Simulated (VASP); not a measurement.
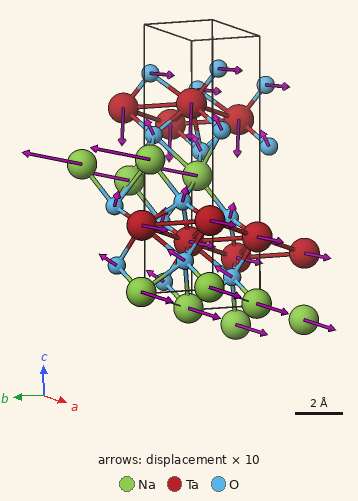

A relaxation of a crystal of NaTaO2 (a generated structure, set up in P1). The starting structure is drawn; purple arrows show the displacements (the part carried along by the change of the cell is left out), magnified 10 times.

A ball-and-stick model of the cell of the calculation, repeated 2 × 2 × 1 with one cell outlined, seen from a free direction.

The run lets cell and atoms move.

The calculation used Kohn-Sham DFT of a periodic cell, PBE, VASP PAW PBE potentials, recommended (VASP 6.6.1).

Input file:
```
PREC = Normal
ENCUT = 520
EDIFF = 1E-5
ISMEAR = 0
SIGMA = 0.05
LREAL = Auto
LASPH = True
NELM = 80
ALGO = Fast
ISIF = 3
LWAVE = False
LCHARG = False
GGA = PE
IBRION = 2
NSW = 110
EDIFFG = -0.03
ISYM = 0
KPAR = 2
```

Launched with:
```bash
cat potpaw_PBE.64/Na_pv/POTCAR potpaw_PBE.64/Ta_pv/POTCAR potpaw_PBE.64/O/POTCAR > POTCAR
mpirun -np 2 vasp_std > vasp.out
```

Atoms of which element are displaced furthest, and by how much?

Sodium: up to 0.27 Å, against 0.19 Å for tantalum.

Describe the change and its energy.

After 41 geometry steps the energy has fallen by 125 meV per atom. Largest force component: 5.6 eV/Å at the start, 0.026 eV/Å at the end. The pressure goes from −0.83 to −0.04 GPa. A Na atom moves most relative to the cell: 0.27 Å roughly along [−1 1 0]. By element the largest moves are Na 0.27 Å, Ta 0.19 Å, O 0.12 Å. Cell: a 2.947 → 2.952 Å (+0.2 %), b 2.997 → 2.951 Å (−1.5 %), c 12.185 → 12.059 Å (−1.0 %), α 89.5° → 89.9°, γ 120.1° → 120.0°. Volume −2.2 %. Among the contacts that change: O–Ta 2.424 → 2.167 Å, O–Ta 2.389 → 2.166 Å, Na–Ta 3.217 → 3.013 Å, Na–O 2.580 → 2.395 Å. Among the angles between lasting bonds that change: O–Na–O 168.9° → 179.2°, Na–O–Ta 145.4° → 135.9°, O–Na–O 95.5° → 104.6°. The space group stays P1 (No. 1). At step 1 the optimiser overshot: the energy rose above the start, and later steps came back.

Time and hardware: the PBE cell relaxation behind this (8 atoms in its input) took 15 min (wall time) on 2 MPI ranks of Intel Xeon Platinum 8488C (Sapphire Rapids). The host was shared with other jobs.

Checking the settings:

The output of the VASP run above holds a warning:

```
You have a (more or less) 'small supercell' and for smaller cells
it is recommended to use the reciprocal-space projection scheme!
The real-space optimization is not efficient for small cells and it
is also less accurate ...
Therefore, set LREAL=.FALSE. in the INCAR file.
```

LREAL = Auto evaluates the projectors on a real-space grid. That approximation is meant to save time in large cells, and LREAL = .FALSE. avoids its error.

So the calculation was run again with this line in the INCAR, all else as before:

```
LREAL = .FALSE.
```

The warning no longer appears.

|  | first run | second run |
| --- | --- | --- |
| relaxed length of the first cell vector (Å) | 2.952 | 2.952 |
| relaxed length of the second cell vector (Å) | 2.951 | 2.950 |
| relaxed length of the third cell vector (Å) | 12.059 | 12.048 |

Here the values hardly move, which could only be known by checking. The table's cell vectors are those of the input file, which needn't be the axes named or drawn above.

Both runs used VASP 6.6.1, the later one in a build with local bug fixes. The second took 24 min on one core of an Intel Xeon Platinum 8375C, on a shared host.
